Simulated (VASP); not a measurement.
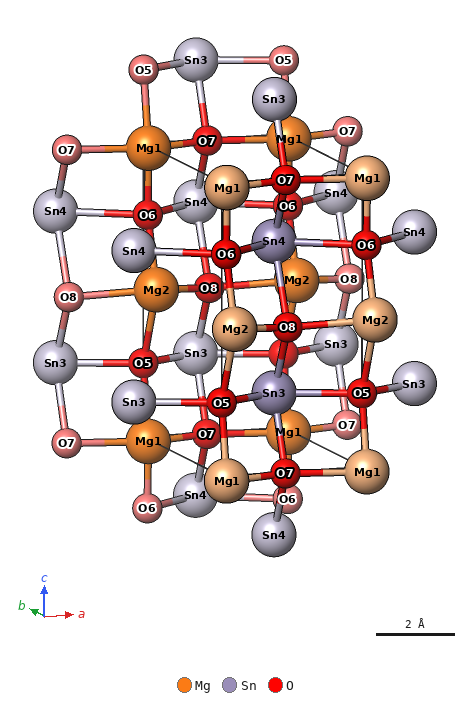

*The input geometry (ball-and-stick view of the cell of the calculation, set on other vectors, seen slightly off an axis; neighbours outside the cell are drawn fainter; atoms are numbered from 1 in the order of the input). An atom can appear more than once, as a periodic image.*

# Run report: MgSnO2, geometry relaxation (part 1 of 4)

System: MgSnO2 (P1, 8 atoms in the cell).
Method: Kohn-Sham DFT of a periodic cell, PBE, VASP PAW PBE potentials, recommended, no spin polarisation (VASP 6.6.1).

The structure was built on a prototype by a generator; it need not be a known phase.

## OSZICAR
```
N       E                     dE             d eps       ncg     rms          rms(c)
DAV:   1     0.652317972056E+03    0.65232E+03   -0.27116E+04  2086   0.200E+03
DAV:   2     0.737496096613E+02   -0.57857E+03   -0.56507E+03  2262   0.553E+02
DAV:   3    -0.465106303925E+02   -0.12026E+03   -0.11779E+03  2456   0.218E+02
DAV:   4    -0.541838221854E+02   -0.76732E+01   -0.76479E+01  2377   0.611E+01
DAV:   5    -0.544178640421E+02   -0.23404E+00   -0.23381E+00  2617   0.113E+01    0.181E+01
RMM:   6    -0.428983777336E+02    0.11519E+02   -0.45547E+01  2418   0.297E+01    0.602E+00
RMM:   7    -0.433187513337E+02   -0.42037E+00   -0.85326E+00  2706   0.121E+01    0.436E+00
RMM:   8    -0.431661641343E+02    0.15259E+00   -0.12410E+00  2433   0.595E+00    0.121E+00
RMM:   9    -0.431424149937E+02    0.23749E-01   -0.32627E-01  2755   0.308E+00    0.837E-01
RMM:  10    -0.431448824060E+02   -0.24674E-02   -0.22999E-01  2732   0.189E+00    0.463E-01
RMM:  11    -0.431439057095E+02    0.97670E-03   -0.29051E-02  2509   0.101E+00    0.107E-01
RMM:  12    -0.431454651448E+02   -0.15594E-02   -0.11155E-02  2831   0.444E-01    0.473E-02
RMM:  13    -0.431456770404E+02   -0.21190E-03   -0.18047E-03  2776   0.186E-01    0.543E-02
RMM:  14    -0.431457044073E+02   -0.27367E-04   -0.31718E-04  2382   0.983E-02    0.171E-02
RMM:  15    -0.431457149317E+02   -0.10524E-04   -0.13698E-04  2347   0.532E-02    0.415E-03
RMM:  16    -0.431457188475E+02   -0.39158E-05   -0.25953E-05  1483   0.262E-02
   1 F= -.43145719E+02 E0= -.43145719E+02  d E =-.431457E+02
       N       E                     dE             d eps       ncg     rms          rms(c)
DAV:   1    -0.437154096214E+02   -0.56969E+00   -0.71789E+02  2557   0.234E+02    0.964E+00
RMM:   2    -0.445932606849E+02   -0.87785E+00   -0.27766E+01  2311   0.414E+01    0.522E+00
RMM:   3    -0.441060057386E+02    0.48725E+00   -0.37834E+00  2489   0.187E+01    0.168E+00
RMM:   4    -0.441213926827E+02   -0.15387E-01   -0.13007E+00  2687   0.909E+00    0.817E-01
RMM:   5    -0.441264838198E+02   -0.50911E-02   -0.31913E-01  2729   0.440E+00    0.648E-01
RMM:   6    -0.441226566522E+02    0.38272E-02   -0.82530E-02  2750   0.196E+00    0.254E-01
RMM:   7    -0.441243027310E+02   -0.16461E-02   -0.20249E-02  2833   0.866E-01    0.172E-01
RMM:   8    -0.441238823329E+02    0.42040E-03   -0.48823E-03  2743   0.476E-01    0.578E-02
RMM:   9    -0.441241388513E+02   -0.25652E-03   -0.28552E-03  2715   0.267E-01    0.720E-02
RMM:  10    -0.441240573721E+02    0.81479E-04   -0.72015E-04  2185   0.161E-01    0.111E-02
RMM:  11    -0.441240836632E+02   -0.26291E-04   -0.25113E-04  2613   0.790E-02    0.169E-02
RMM:  12    -0.441240814773E+02    0.21859E-05   -0.64991E-05  2075   0.438E-02
   2 F= -.44124081E+02 E0= -.44124081E+02  d E =-.978363E+00
       N       E                     dE             d eps       ncg     rms          rms(c)
DAV:   1    -0.443632695653E+02   -0.23919E+00   -0.72174E+01  2214   0.583E+01    0.382E+00
RMM:   2    -0.442883910837E+02    0.74878E-01   -0.25420E+00  2433   0.116E+01    0.146E+00
RMM:   3    -0.442702233861E+02    0.18168E-01   -0.46568E-01  2599   0.566E+00    0.681E-01
RMM:   4    -0.442645769053E+02    0.56465E-02   -0.13075E-01  2681   0.270E+00    0.266E-01
RMM:   5    -0.442676106817E+02   -0.30338E-02   -0.36796E-02  3170   0.126E+00    0.236E-01
RMM:   6    -0.442678456148E+02   -0.23493E-03   -0.40070E-03  2573   0.484E-01    0.820E-02
RMM:   7    -0.442679322730E+02   -0.86658E-04   -0.14068E-03  2826   0.261E-01    0.363E-02
RMM:   8    -0.442679379667E+02   -0.56938E-05   -0.45087E-04  2625   0.138E-01    0.250E-02
RMM:   9    -0.442679433549E+02   -0.53881E-05   -0.93802E-05  2301   0.669E-02
   3 F= -.44267943E+02 E0= -.44267943E+02  d E =-.112222E+01
       N       E                     dE             d eps       ncg     rms          rms(c)
DAV:   1    -0.451633696460E+02   -0.89543E+00   -0.98590E+01  2345   0.721E+01    0.676E+00
RMM:   2    -0.445823058960E+02    0.58106E+00   -0.49382E+00  2392   0.177E+01    0.256E+00
RMM:   3    -0.445638987022E+02    0.18407E-01   -0.15349E+00  2721   0.956E+00    0.112E+00
RMM:   4    -0.445788248411E+02   -0.14926E-01   -0.60043E-01  2693   0.545E+00    0.809E-01
RMM:   5    -0.445824522847E+02   -0.36274E-02   -0.98795E-02  2958   0.219E+00    0.805E-01
RMM:   6    -0.445949690983E+02   -0.12517E-01   -0.12057E-01  2432   0.186E+00    0.718E-01
RMM:   7    -0.445810188210E+02    0.13950E-01   -0.29229E-02  2476   0.125E+00    0.479E-01
RMM:   8    -0.445808989129E+02    0.11991E-03   -0.14137E-02  2287   0.718E-01    0.559E-02
RMM:   9    -0.445811566654E+02   -0.25775E-03   -0.26829E-03  2836   0.329E-01    0.338E-02
RMM:  10    -0.445812105768E+02   -0.53911E-04   -0.46250E-04  2764   0.122E-01    0.207E-02
RMM:  11    -0.445812438287E+02   -0.33252E-04   -0.14835E-04  2137   0.644E-02    0.400E-02
RMM:  12    -0.445812213965E+02    0.22432E-04   -0.41134E-05  2054   0.417E-02    0.187E-02
RMM:  13    -0.445812185687E+02    0.28278E-05   -0.43988E-05  1869   0.344E-02
   4 F= -.44581219E+02 E0= -.44581219E+02  d E =-.313275E+00
       N       E                     dE             d eps       ncg     rms          rms(c)
DAV:   1    -0.446002225561E+02   -0.19001E-01   -0.18120E+00  3122   0.108E+01    0.864E-01
RMM:   2    -0.445870149539E+02    0.13208E-01   -0.67766E-02  2375   0.197E+00    0.300E-01
RMM:   3    -0.445864449665E+02    0.56999E-03   -0.20194E-02  2711   0.104E+00    0.138E-01
RMM:   4    -0.445866640707E+02   -0.21910E-03   -0.95831E-03  2595   0.665E-01    0.136E-01
RMM:   5    -0.445862931750E+02    0.37090E-03   -0.13000E-03  2548   0.306E-01    0.706E-02
RMM:   6    -0.445862733544E+02    0.19821E-04   -0.65344E-04  2397   0.163E-01    0.438E-02
RMM:   7    -0.445862858223E+02   -0.12468E-04   -0.22474E-04  2691   0.842E-02    0.499E-02
RMM:   8    -0.445863290678E+02   -0.43245E-04   -0.14785E-04  2275   0.712E-02    0.358E-02
RMM:   9    -0.445863135454E+02    0.15522E-04   -0.25477E-05  1552   0.351E-02    0.299E-02
RMM:  10    -0.445863022616E+02    0.11284E-04   -0.21416E-05  1454   0.272E-02    0.205E-02
RMM:  11    -0.445862948987E+02    0.73629E-05   -0.35420E-05  2107   0.364E-02
   5 F= -.44586295E+02 E0= -.44586295E+02  d E =-.318352E+00
       N       E                     dE             d eps       ncg     rms          rms(c)
DAV:   1    -0.446333395170E+02   -0.47037E-01   -0.23503E+01  2093   0.341E+01    0.165E+00
RMM:   2    -0.446590901936E+02   -0.25751E-01   -0.73897E-01  2464   0.683E+00    0.817E-01
RMM:   3    -0.446594497078E+02   -0.35951E-03   -0.20058E-01  2808   0.352E+00    0.371E-01
RMM:   4    -0.446606966987E+02   -0.12470E-02   -0.32697E-02  2984   0.123E+00    0.270E-01
RMM:   5    -0.446606864518E+02    0.10247E-04   -0.54026E-03  2684   0.545E-01    0.830E-02
RMM:   6    -0.446606798089E+02    0.66429E-05   -0.24787E-03  2736   0.327E-01    0.462E-02
RMM:   7    -0.446606970036E+02   -0.17195E-04   -0.46927E-04  2741   0.144E-01    0.289E-02
RMM:   8    -0.446607051259E+02   -0.81224E-05   -0.10031E-04  2362   0.571E-02    0.783E-03
RMM:   9    -0.446607074981E+02   -0.23722E-05   -0.14608E-05  1245   0.273E-02
   6 F= -.44660707E+02 E0= -.44660707E+02  d E =-.744126E-01
       N       E                     dE             d eps       ncg     rms          rms(c)
DAV:   1    -0.446611951862E+02   -0.49006E-03   -0.23394E-01  2531   0.328E+00    0.167E-01
RMM:   2    -0.446613845464E+02   -0.18936E-03   -0.70292E-03  2473   0.659E-01    0.816E-02
RMM:   3    -0.446613785073E+02    0.60391E-05   -0.18587E-03  2772   0.346E-01    0.373E-02
RMM:   4    -0.446613879292E+02   -0.94219E-05   -0.36021E-04  2833   0.131E-01    0.265E-02
RMM:   5    -0.446613879831E+02   -0.53920E-07   -0.65848E-05  2153   0.634E-02
   7 F= -.44661388E+02 E0= -.44661388E+02  d E =-.750931E-01
       N       E                     dE             d eps       ncg     rms          rms(c)
DAV:   1    -0.446647691173E+02   -0.33812E-02   -0.42279E+00  2064   0.129E+01    0.452E-01
RMM:   2    -0.446726593544E+02   -0.78902E-02   -0.10473E-01  2475   0.254E+00    0.206E-01
RMM:   3    -0.446732722677E+02   -0.61291E-03   -0.20132E-02  2697   0.121E+00    0.111E-01
RMM:   4    -0.446734045345E+02   -0.13227E-03   -0.55022E-03  2857   0.522E-01    0.737E-02
RMM:   5    -0.446734441503E+02   -0.39616E-04   -0.88519E-04  2882   0.209E-01    0.220E-02
RMM:   6    -0.446734580308E+02   -0.13880E-04   -0.20026E-04  2459   0.896E-02    0.563E-03
RMM:   7    -0.446734611679E+02   -0.31371E-05   -0.36651E-05  1555   0.419E-02
   8 F= -.44673461E+02 E0= -.44673461E+02  d E =-.120732E-01
       N       E                     dE             d eps       ncg     rms          rms(c)
DAV:   1    -0.446730723828E+02    0.38565E-03   -0.10335E+00  2112   0.640E+00    0.222E-01
RMM:   2    -0.446749978580E+02   -0.19255E-02   -0.25580E-02  2476   0.126E+00    0.102E-01
RMM:   3    -0.446751466355E+02   -0.14878E-03   -0.50049E-03  2703   0.609E-01    0.549E-02
RMM:   4    -0.446751831856E+02   -0.36550E-04   -0.13604E-03  2825   0.259E-01    0.365E-02
RMM:   5    -0.446751926414E+02   -0.94558E-05   -0.21923E-04  2579   0.105E-01    0.103E-02
RMM:   6    -0.446751962905E+02   -0.36492E-05   -0.49465E-05  1738   0.490E-02
   9 F= -.44675196E+02 E0= -.44675196E+02  d E =-.138083E-01
       N       E                     dE             d eps       ncg     rms          rms(c)
DAV:   1    -0.446790563976E+02   -0.38638E-02   -0.85334E-01  2337   0.654E+00    0.363E-01
RMM:   2    -0.446786321241E+02    0.42427E-03   -0.22431E-02  2450   0.119E+00    0.164E-01
RMM:   3    -0.446784608909E+02    0.17123E-03   -0.55453E-03  2648   0.605E-01    0.650E-02
RMM:   4    -0.446784791043E+02   -0.18213E-04   -0.13113E-03  2832   0.266E-01    0.312E-02
RMM:   5    -0.446785002577E+02   -0.21153E-04   -0.25520E-04  2818   0.113E-01    0.212E-02
RMM:   6    -0.446785063209E+02   -0.60632E-05   -0.56738E-05  2149   0.530E-02
  10 F= -.44678506E+02 E0= -.44678506E+02  d E =-.331003E-02
       N       E                     dE             d eps       ncg     rms          rms(c)
DAV:   1    -0.446790010291E+02   -0.50077E-03   -0.12918E-01  2594   0.255E+00    0.142E-01
RMM:   2    -0.446789448537E+02    0.56175E-04   -0.34637E-03  2442   0.466E-01    0.642E-02
RMM:   3    -0.446789250731E+02    0.19781E-04   -0.91318E-04  2709   0.239E-01    0.263E-02
RMM:   4    -0.446789279288E+02   -0.28557E-05   -0.17804E-04  2711   0.993E-02    0.138E-02
RMM:   5    -0.446789307485E+02   -0.28197E-05   -0.34947E-05  1756   0.455E-02
  11 F= -.44678931E+02 E0= -.44678931E+02  d E =-.373446E-02
       N       E                     dE             d eps       ncg     rms          rms(c)
DAV:   1    -0.446881828333E+02   -0.92549E-02   -0.80617E-01  2580   0.771E+00    0.606E-01
RMM:   2    -0.446812723783E+02    0.69105E-02   -0.28776E-02  2381   0.137E+00    0.231E-01
RMM:   3    -0.446806433966E+02    0.62898E-03   -0.10019E-02  2656   0.773E-01    0.980E-02
RMM:   4    -0.446806773086E+02   -0.33912E-04   -0.41140E-03  2502   0.442E-01    0.892E-02
RMM:   5    -0.446805162572E+02    0.16105E-03   -0.75153E-04  2654   0.216E-01    0.425E-02
RMM:   6    -0.446805221182E+02   -0.58610E-05   -0.22066E-04  2467   0.974E-02    0.335E-02
RMM:   7    -0.446805207181E+02    0.14001E-05   -0.10138E-04  2242   0.646E-02    0.376E-02
RMM:   8    -0.446805175704E+02    0.31477E-05   -0.62852E-05  2223   0.684E-02
  12 F= -.44680518E+02 E0= -.44680518E+02  d E =-.158682E-02
       N       E                     dE             d eps       ncg     rms          rms(c)
DAV:   1    -0.446807796025E+02   -0.25888E-03   -0.22366E-02  2836   0.125E+00    0.114E-01
RMM:   2    -0.446805422406E+02    0.23736E-03   -0.90837E-04  2380   0.236E-01    0.418E-02
RMM:   3    -0.446805233710E+02    0.18870E-04   -0.30329E-04  2679   0.132E-01    0.173E-02
RMM:   4    -0.446805231908E+02    0.18026E-06   -0.13345E-04  2487   0.768E-02    0.167E-02
RMM:   5    -0.446805173211E+02    0.58696E-05   -0.24724E-05  1511   0.377E-02
  13 F= -.44680517E+02 E0= -.44680517E+02  d E =-.158657E-02
       N       E                     dE             d eps       ncg     rms          rms(c)
DAV:   1    -0.446801713691E+02    0.35182E-03   -0.76184E-01  2050   0.569E+00    0.234E-01
RMM:   2    -0.446811672734E+02   -0.99590E-03   -0.17595E-02  2480   0.118E+00    0.120E-01
RMM:   3    -0.446812652674E+02   -0.97994E-04   -0.50099E-03  2774   0.568E-01    0.553E-02
RMM:   4    -0.446813222775E+02   -0.57010E-04   -0.97813E-04  2906   0.220E-01    0.452E-02
RMM:   5    -0.446813274092E+02   -0.51317E-05   -0.12829E-04  2541   0.868E-02    0.754E-03
RMM:   6    -0.446813294035E+02   -0.19943E-05   -0.39713E-05  1745   0.429E-02
  14 F= -.44681329E+02 E0= -.44681329E+02  d E =-.812082E-03
       N       E                     dE             d eps       ncg     rms          rms(c)
DAV:   1    -0.446813107674E+02    0.16642E-04   -0.51055E-02  2160   0.147E+00    0.587E-02
RMM:   2    -0.446813797738E+02   -0.69006E-04   -0.11886E-03  2476   0.303E-01    0.303E-02
RMM:   3    -0.446813868603E+02   -0.70865E-05   -0.32991E-04  2769   0.146E-01    0.148E-02
RMM:   4    -0.446813904962E+02   -0.36359E-05   -0.62813E-05  2279   0.566E-02
  15 F= -.44681390E+02 E0= -.44681390E+02  d E =-.873175E-03
       N       E                     dE             d eps       ncg     rms          rms(c)
DAV:   1    -0.446822154581E+02   -0.82860E-03   -0.22378E-01  2058   0.348E+00    0.208E-01
RMM:   2    -0.446819858800E+02    0.22958E-03   -0.70691E-03  2444   0.657E-01    0.907E-02
RMM:   3    -0.446818807074E+02    0.10517E-03   -0.13175E-03  2543   0.307E-01    0.348E-02
RMM:   4    -0.446818780570E+02    0.26504E-05   -0.39465E-04  2703   0.143E-01    0.155E-02
RMM:   5    -0.446818862934E+02   -0.82364E-05   -0.87417E-05  2408   0.644E-02
  16 F= -.44681886E+02 E0= -.44681886E+02  d E =-.495797E-03
       N       E                     dE             d eps       ncg     rms          rms(c)
DAV:   1    -0.446819027244E+02   -0.24667E-04   -0.17189E-03  2596   0.315E-01    0.205E-02
RMM:   2    -0.446819002146E+02    0.25098E-05   -0.56940E-05  1994   0.582E-02
  17 F= -.44681900E+02 E0= -.44681900E+02  d E =-.509718E-03
       N       E                     dE             d eps       ncg     rms          rms(c)
DAV:   1    -0.446819195265E+02   -0.16802E-04   -0.65259E-03  2079   0.593E-01    0.356E-02
RMM:   2    -0.446819110591E+02    0.84674E-05   -0.20861E-04  2390   0.111E-01    0.169E-02
RMM:   3    -0.446819068107E+02    0.42483E-05   -0.39812E-05  2068   0.522E-02
  18 F= -.44681907E+02 E0= -.44681907E+02  d E =-.516315E-03
       N       E                     dE             d eps       ncg     rms          rms(c)
DAV:   1    -0.446825880860E+02   -0.67703E-03   -0.13493E-01  2054   0.270E+00    0.169E-01
RMM:   2    -0.446822996955E+02    0.28839E-03   -0.41518E-03  2446   0.505E-01    0.724E-02
RMM:   3    -0.446822334839E+02    0.66212E-04   -0.90735E-04  2600   0.241E-01    0.302E-02
RMM:   4    -0.446822201735E+02    0.13310E-04   -0.22252E-04  2543   0.110E-01    0.125E-02
RMM:   5    -0.446822225107E+02   -0.23372E-05   -0.61508E-05  2402   0.544E-02
  19 F= -.44682223E+02 E0= -.44682223E+02  d E =-.315700E-03
       N       E                     dE             d eps       ncg     rms          rms(c)
DAV:   1    -0.446828427205E+02   -0.62255E-03   -0.16852E-01  2057   0.302E+00    0.188E-01
RMM:   2    -0.446824718297E+02    0.37089E-03   -0.52423E-03  2445   0.566E-01    0.802E-02
RMM:   3    -0.446823920547E+02    0.79775E-04   -0.11547E-03  2608   0.270E-01    0.347E-02
RMM:   4    -0.446823756019E+02    0.16453E-04   -0.29317E-04  2565   0.125E-01    0.154E-02
RMM:   5    -0.446823777389E+02   -0.21370E-05   -0.76342E-05  2602   0.612E-02
  20 F= -.44682378E+02 E0= -.44682378E+02  d E =-.470928E-03
       N       E                     dE             d eps       ncg     rms          rms(c)
DAV:   1    -0.446831881747E+02   -0.81257E-03   -0.13426E-01  2362   0.255E+00    0.163E-01
RMM:   2    -0.446829107976E+02    0.27738E-03   -0.33137E-03  2455   0.476E-01    0.815E-02
RMM:   3    -0.446827850941E+02    0.12570E-03   -0.81686E-04  2558   0.231E-01    0.283E-02
RMM:   4    -0.446827792019E+02    0.58921E-05   -0.22639E-04  2617   0.112E-01    0.922E-03
RMM:   5    -0.446827830161E+02   -0.38141E-05   -0.50679E-05  2135   0.526E-02
  21 F= -.44682783E+02 E0= -.44682783E+02  d E =-.405277E-03
```

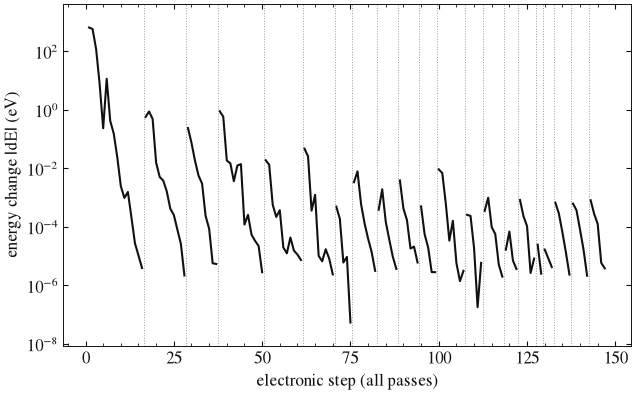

*Convergence of the self-consistent field: energy change |dE| against the electronic step. Each stretch between dotted lines is the SCF of one geometry step of a relaxation.*

The 21 ionic steps take 2 to 16 electronic steps each. The density is held fixed in the first few steps, and dE rises again when its update begins.

Cost: the PBE cell relaxation behind this (8 atoms in its input) needed 6.1 min (wall time) on 4 MPI ranks of AMD EPYC 7R13 (Zen 3). Command: `mpirun -np 4 vasp_std > vasp.out`. The host was shared with other jobs, which can slow a run.

A closer look at the VASP input:

The output of the VASP run above holds a warning:

```
You have a (more or less) 'small supercell' and for smaller cells
it is recommended to use the reciprocal-space projection scheme!
The real-space optimization is not efficient for small cells and it
is also less accurate ...
Therefore, set LREAL=.FALSE. in the INCAR file.
```

LREAL = Auto evaluates the projectors on a real-space grid. That approximation is meant to save time in large cells, and LREAL = .FALSE. avoids its error.

So the calculation was run again with this line in the INCAR, and nothing else changed:

```
LREAL = .FALSE.
```

The warning no longer appears.

|  | first run | second run |
| --- | --- | --- |
| energy per atom, σ → 0 (eV) | -5.5853 | -5.6602 |
| relaxed volume per atom (Å³) | 19.84 | 17.39 |
| gap on the k mesh (eV) | 1.70 | 1.87 |

The two relaxations end in noticeably different cells, so the difference may come largely from reaching another minimum, and not from the setting alone. The second run's values belong to that other cell.

Both runs used VASP 6.6.1, the later one in a build with local bug fixes that don't change this comparison. The second took 68 min on one core of an Intel Xeon Platinum 8259CL, on a shared host.
